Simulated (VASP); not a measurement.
**Run report: Al3GaO6, band-structure run (part 2 of 2)**

Continued. System: Al3GaO6 (10 atoms in the cell). Method: Kohn-Sham DFT of a periodic cell, LDA, VASP PAW LDA potentials, recommended, no spin polarisation (VASP 6.6.1); cutoff 300 eV, 3×3×3 k-mesh, Gaussian smearing of 0.02 eV. 

Geometry of the input (Å; fractional positions):
```
-2.3174  4.0139  0.0000
-4.6349  0.0000  0.0000
-2.3174  1.3380  4.1723
Ga 0.3590  0.3590  0.9231
Al 0.1511  0.1511  0.5467
Al 0.8525  0.8525  0.4424
Al 0.6470  0.6470  0.0590
O  0.2525  0.5554  0.2586
O  0.4414  0.0396  0.7510
O  0.5554  0.9334  0.2586
O  0.9334  0.2525  0.2586
O  0.0396  0.7680  0.7510
O  0.7680  0.4414  0.7510
```

Parts of OUTCAR, continued:
```
 k-point     1 :       0.0000    0.0000    0.0000
  band No.  band energies     occupation
      1     -13.2360      2.00000
      2     -10.3521      2.00000
      3     -10.2351      2.00000
      4     -10.2351      2.00000
      5      -9.7691      2.00000
      6      -9.7691      2.00000
      7      -5.3303      2.00000
      8      -5.3148      2.00000
      9      -5.3148      2.00000
     10      -5.0021      2.00000
     11      -5.0021      2.00000
     12      -0.8711      2.00000
     13       0.0948      2.00000
     14       0.5730      2.00000
     15       0.5730      2.00000
     16       1.8410      2.00000
     17       1.9478      2.00000
     18       1.9478      2.00000
     19       2.8069      2.00000
     20       3.3795      2.00000
     21       5.1835      2.00000
     22       5.1835      2.00000
     23       5.6452      2.00000
     24       5.6452      2.00000
     25       6.3356      2.00000
     26       6.3356      2.00000
     27       6.7048      2.00000
     28       6.7048      2.00000
     29       6.7844      2.00000
     30      13.0404      0.00000
     31      15.8430      0.00000
     32      17.6276      0.00000
     33      18.8383      0.00000
     34      18.8383      0.00000
     35      19.0508      0.00000
     36      19.5205      0.00000
     37      19.8135      0.00000
     38      19.8135      0.00000
     39      21.7895      0.00000
     40      22.1315      0.00000

 k-point     2 :       0.3333   -0.0000   -0.0000
  band No.  band energies     occupation
      1     -12.5952      2.00000
      2     -11.1238      2.00000
      3     -10.3383      2.00000
      4     -10.1298      2.00000
      5      -9.9620      2.00000
      6      -9.8572      2.00000
      7      -5.3423      2.00000
      8      -5.3209      2.00000
      9      -5.2974      2.00000
     10      -5.1309      2.00000
     11      -5.0799      2.00000
     12      -0.6284      2.00000
     13      -0.0150      2.00000
     14       0.3108      2.00000
     15       1.1710      2.00000
     16       1.9396      2.00000
     17       2.6290      2.00000
     18       3.4570      2.00000
     19       4.0402      2.00000
     20       4.2005      2.00000
     21       4.3379      2.00000
     22       4.7057      2.00000
     23       4.8818      2.00000
     24       5.2834      2.00000
     25       5.4400      2.00000
     26       5.8434      2.00000
     27       6.2700      2.00000
     28       6.5615      2.00000
     29       6.7123      2.00000
     30      14.4634      0.00000
     31      16.7058      0.00000
     32      17.2128      0.00000
     33      18.0045      0.00000
     34      18.2875      0.00000
     35      18.6781      0.00000
     36      19.4658      0.00000
     37      19.9270      0.00000
     38      20.3088      0.00000
     39      20.8807      0.00000
     40      21.4064      0.00000

 k-point     3 :       0.3333    0.3333   -0.0000
  band No.  band energies     occupation
      1     -12.4473      2.00000
      2     -10.7714      2.00000
      3     -10.5314      2.00000
      4     -10.4223      2.00000
      5     -10.2508      2.00000
      6      -9.7785      2.00000
      7      -5.3658      2.00000
      8      -5.3328      2.00000
      9      -5.3111      2.00000
     10      -5.1958      2.00000
     11      -5.0330      2.00000
     12      -0.3204      2.00000
     13       0.2530      2.00000
     14       1.0725      2.00000
     15       1.4356      2.00000
     16       1.7192      2.00000
     17       2.4037      2.00000
     18       3.4161      2.00000
     19       3.6377      2.00000
     20       3.9745      2.00000
     21       4.2732      2.00000
     22       4.7198      2.00000
     23       4.8384      2.00000
     24       5.2737      2.00000
     25       5.3585      2.00000
     26       5.8311      2.00000
     27       6.0961      2.00000
     28       6.4181      2.00000
     29       6.4550      2.00000
     30      14.7139      0.00000
     31      16.8550      0.00000
     32      17.3459      0.00000
     33      17.9172      0.00000
     34      18.4421      0.00000
     35      18.7894      0.00000
     36      19.1154      0.00000
     37      19.9167      0.00000
     38      20.6859      0.00000
     39      20.9798      0.00000
     40      21.3727      0.00000

 k-point     4 :      -0.3333    0.3333    0.0000
  band No.  band energies     occupation
      1     -11.7434      2.00000
      2     -11.4893      2.00000
      3     -10.8490      2.00000
      4     -10.3131      2.00000
      5     -10.1576      2.00000
      6      -9.7985      2.00000
      7      -5.3595      2.00000
      8      -5.3394      2.00000
      9      -5.3103      2.00000
     10      -5.2017      2.00000
     11      -5.1033      2.00000
     12      -0.0537      2.00000
     13       0.6594      2.00000
     14       0.9992      2.00000
     15       1.3467      2.00000
     16       1.8083      2.00000
     17       2.3375      2.00000
     18       2.7735      2.00000
     19       3.6605      2.00000
     20       3.8430      2.00000
     21       4.5988      2.00000
     22       4.7581      2.00000
     23       5.1463      2.00000
     24       5.3954      2.00000
     25       5.5730      2.00000
     26       5.9102      2.00000
     27       6.0659      2.00000
     28       6.2387      2.00000
     29       6.5772      2.00000
     30      14.8587      0.00000
     31      16.6706      0.00000
     32      17.0254      0.00000
     33      17.5069      0.00000
     34      17.8347      0.00000
     35      18.0690      0.00000
     36      19.1810      0.00000
     37      20.1482      0.00000
     38      20.4426      0.00000
     39      21.0089      0.00000
     40      21.4584      0.00000

 k-point     5 :       0.0000    0.0000    0.3333
  band No.  band energies     occupation
      1     -12.6909      2.00000
      2     -11.2691      2.00000
      3     -10.2798      2.00000
      4     -10.1934      2.00000
      5      -9.8506      2.00000
      6      -9.7398      2.00000
      7      -5.3572      2.00000
      8      -5.3399      2.00000
      9      -5.3134      2.00000
     10      -5.0733      2.00000
     11      -5.0196      2.00000
     12       0.0329      2.00000
     13       0.5981      2.00000
     14       1.0586      2.00000
     15       1.1647      2.00000
     16       1.2273      2.00000
     17       2.4686      2.00000
     18       2.5575      2.00000
     19       3.5026      2.00000
     20       3.5604      2.00000
     21       4.0301      2.00000
     22       4.1214      2.00000
     23       4.9825      2.00000
     24       5.3283      2.00000
     25       5.4349      2.00000
     26       6.1087      2.00000
     27       6.3995      2.00000
     28       6.5607      2.00000
     29       6.6685      2.00000
     30      14.3110      0.00000
     31      15.9456      0.00000
     32      17.3096      0.00000
     33      18.7854      0.00000
     34      19.3735      0.00000
     35      19.4519      0.00000
     36      19.8910      0.00000
     37      20.2864      0.00000
     38      20.4275      0.00000
     39      21.1899      0.00000
     40      21.8058      0.00000

 k-point     6 :      -0.3333   -0.0000    0.3333
  band No.  band energies     occupation
      1     -11.8803      2.00000
      2     -11.4853      2.00000
      3     -10.8416      2.00000
      4     -10.4199      2.00000
      5      -9.9525      2.00000
      6      -9.7723      2.00000
      7      -5.3718      2.00000
      8      -5.3322      2.00000
      9      -5.3066      2.00000
     10      -5.1564      2.00000
     11      -5.0831      2.00000
     12      -0.2309      2.00000
     13       0.7074      2.00000
     14       1.2156      2.00000
     15       1.4356      2.00000
     16       2.1598      2.00000
     17       2.5875      2.00000
     18       3.1301      2.00000
     19       3.5634      2.00000
     20       3.6770      2.00000
     21       4.0785      2.00000
     22       4.4375      2.00000
     23       4.8955      2.00000
     24       5.3559      2.00000
     25       5.5260      2.00000
     26       5.6735      2.00000
     27       5.8957      2.00000
     28       6.0683      2.00000
     29       6.2854      2.00000
     30      15.2134      0.00000
     31      16.7186      0.00000
     32      17.3654      0.00000
     33      18.1581      0.00000
     34      18.5252      0.00000
     35      18.8953      0.00000
     36      19.6053      0.00000
     37      20.1637      0.00000
     38      20.3603      0.00000
     39      20.6444      0.00000
     40      21.0910      0.00000

------------------------ aborting loop because EDIFF is reached ----------------------------------------

  FORCE on cell =-STRESS in cart. coord.  units (eV):
  Direction    XX          YY          ZZ          XY          YZ          ZX
  --------------------------------------------------------------------------------------
  -------------------------------------------------------------------------------------
  Total      -10.5780197    -10.5780196    -12.0294946      0.0000005      0.0000000     -0.0000000
  in kB     -218.3393644   -218.3393639   -248.2990478      0.0000105      0.0000002     -0.0000002
  external PRESSURE =    -228.3259253 kB  Pullay stress =       0.0000000 kB

 VOLUME and BASIS-vectors are now :
 -----------------------------------------------------------------------------
  energy-cutoff  :      300.00
  volume of cell :       77.62
      direct lattice vectors                 reciprocal lattice vectors
    -2.317431925  4.013909947  0.000000000     0.000000003  0.249133643 -0.079891476
    -4.634863951  0.000000053  0.000000000    -0.215756065 -0.124566819 -0.079891476
    -2.317431956  1.337969997  4.172326617     0.000000000 -0.000000000  0.239674429

 POSITION                                       TOTAL-FORCE (eV/Angst)
 -----------------------------------------------------------------------------------
     -4.63486      2.67594      3.85149        -0.000000      0.000000     -0.001943
     -2.31743      1.33797      2.28107        -0.000000      0.000000     -0.021437
     -6.95230      4.01391      1.84566         0.000000     -0.000000      0.045357
     -4.63486      2.67594      0.24612        -0.000000      0.000000     -0.022752
     -3.75876      1.35965      1.07906        -0.106585      0.027993     -0.034969
     -2.94702      2.77655      3.13337        -0.035795     -0.146622      0.035227
     -6.21285      2.57536      1.07906         0.077535      0.078308     -0.034969
     -3.93298      4.09281      1.07906         0.029049     -0.106302     -0.034969
     -5.39165      1.16392      3.13337        -0.109081      0.104310      0.035227
     -5.56592      4.08735      3.13337         0.144876      0.042312      0.035227
 -----------------------------------------------------------------------------------
    total drift:                                0.000004      0.000012      0.000252

  FREE ENERGIE OF THE ION-ELECTRON SYSTEM (eV)
  ---------------------------------------------------
  free  energy   TOTEN  =       -79.6875526963 eV

  energy  without entropy=      -79.6875526963  energy(sigma->0) =      -79.68755270
```

CONTCAR:
```
Al3GaO6
   1.00000000000000
    -2.3174319249000002    4.0139099470000001    0.0000000003000000
    -4.6348639507999998    0.0000000533000000    0.0000000002000000
    -2.3174319556000000    1.3379699971000001    4.1723266169000004
  Ga              Al              O
     1     3     6
Direct
     0.3589654068519579    0.3589654068523700    0.9231037794421795
     0.1510955314380382    0.1510955314380240    0.5467134056859564
     0.8525475173400991    0.8525475173402057    0.4423574479792123
     0.6470036462572182    0.6470036462571329    0.0589890612287363
     0.2525276969554966    0.5554006395295517    0.2586231336870597
     0.4414033905965056    0.0396408441589742    0.7509889682001472
     0.5554006395315980    0.9334485298302582    0.2586231336866547
     0.9334485298290716    0.2525276969546724    0.2586231336857594
     0.0396408441527498    0.7679667970427957    0.7509889682002893
     0.7679667970472579    0.4414033905960153    0.7509889682039983

  0.00000000E+00  0.00000000E+00  0.00000000E+00
  0.00000000E+00  0.00000000E+00  0.00000000E+00
  0.00000000E+00  0.00000000E+00  0.00000000E+00
  0.00000000E+00  0.00000000E+00  0.00000000E+00
  0.00000000E+00  0.00000000E+00  0.00000000E+00
  0.00000000E+00  0.00000000E+00  0.00000000E+00
  0.00000000E+00  0.00000000E+00  0.00000000E+00
  0.00000000E+00  0.00000000E+00  0.00000000E+00
  0.00000000E+00  0.00000000E+00  0.00000000E+00
  0.00000000E+00  0.00000000E+00  0.00000000E+00
```

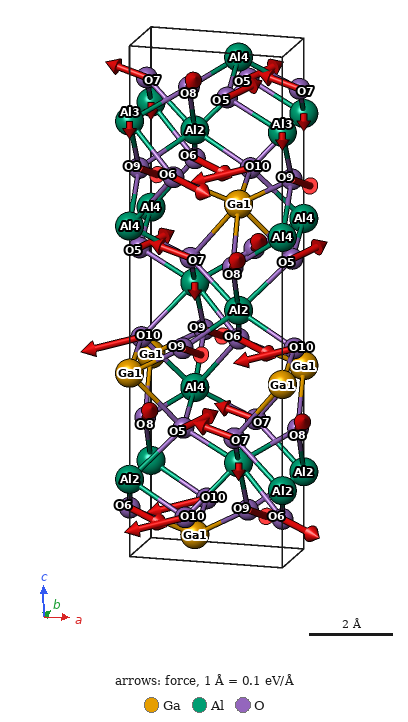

Figure 1. Forces on the atoms as red arrows (ball-and-stick view of the cell 3 times as large as that of the calculation, set on its symmetry axes, seen at an oblique angle; atoms are numbered from 1 in the order of the input); the smallest are left out. The largest act on O6, O9, O10 (0.15 eV/Å); O5, O7, O8 (0.12 eV/Å). The geometry is not a stationary point of this energy.

Cost: the LDA band structure behind this (10 atoms in its input) needed 31 s of wall time on 4 MPI ranks of Intel Xeon Platinum 8488C (Sapphire Rapids). Launch command: `mpirun -np 4 vasp_std > vasp.out`. The host was shared with other jobs, which can slow a run.

Refining the calculation:

A setting needs another look in the VASP run above. ENCUT = 300 eV lies below the default cutoff (ENMAX) of the O potential. An incomplete basis shows most in the stress, where it acts as a false pressure (Pulay stress), and so also in a relaxed cell. The usual choice for stresses is about 1.3 times the largest ENMAX.

The run was repeated with this line in the INCAR, and nothing else changed:

```
ENCUT = 520
```

|  | first run | second run |
| --- | --- | --- |
| pressure (GPa) | -22.83 | 33.12 |
| largest force on an atom (eV/Å) | 0.155 | 0.091 |

With the change the pressure rises by 55.95 GPa and the largest force falls by 0.064 eV/Å. As far as this setting goes, the second run's values are the better ones. The other settings and the input cell are as before, and weren't tested.

Both runs used VASP 6.6.1, the later one in a build with local bug fixes that don't change this comparison. The second took 222 s on one core of an Intel Xeon Platinum 8375C, on a shared host.
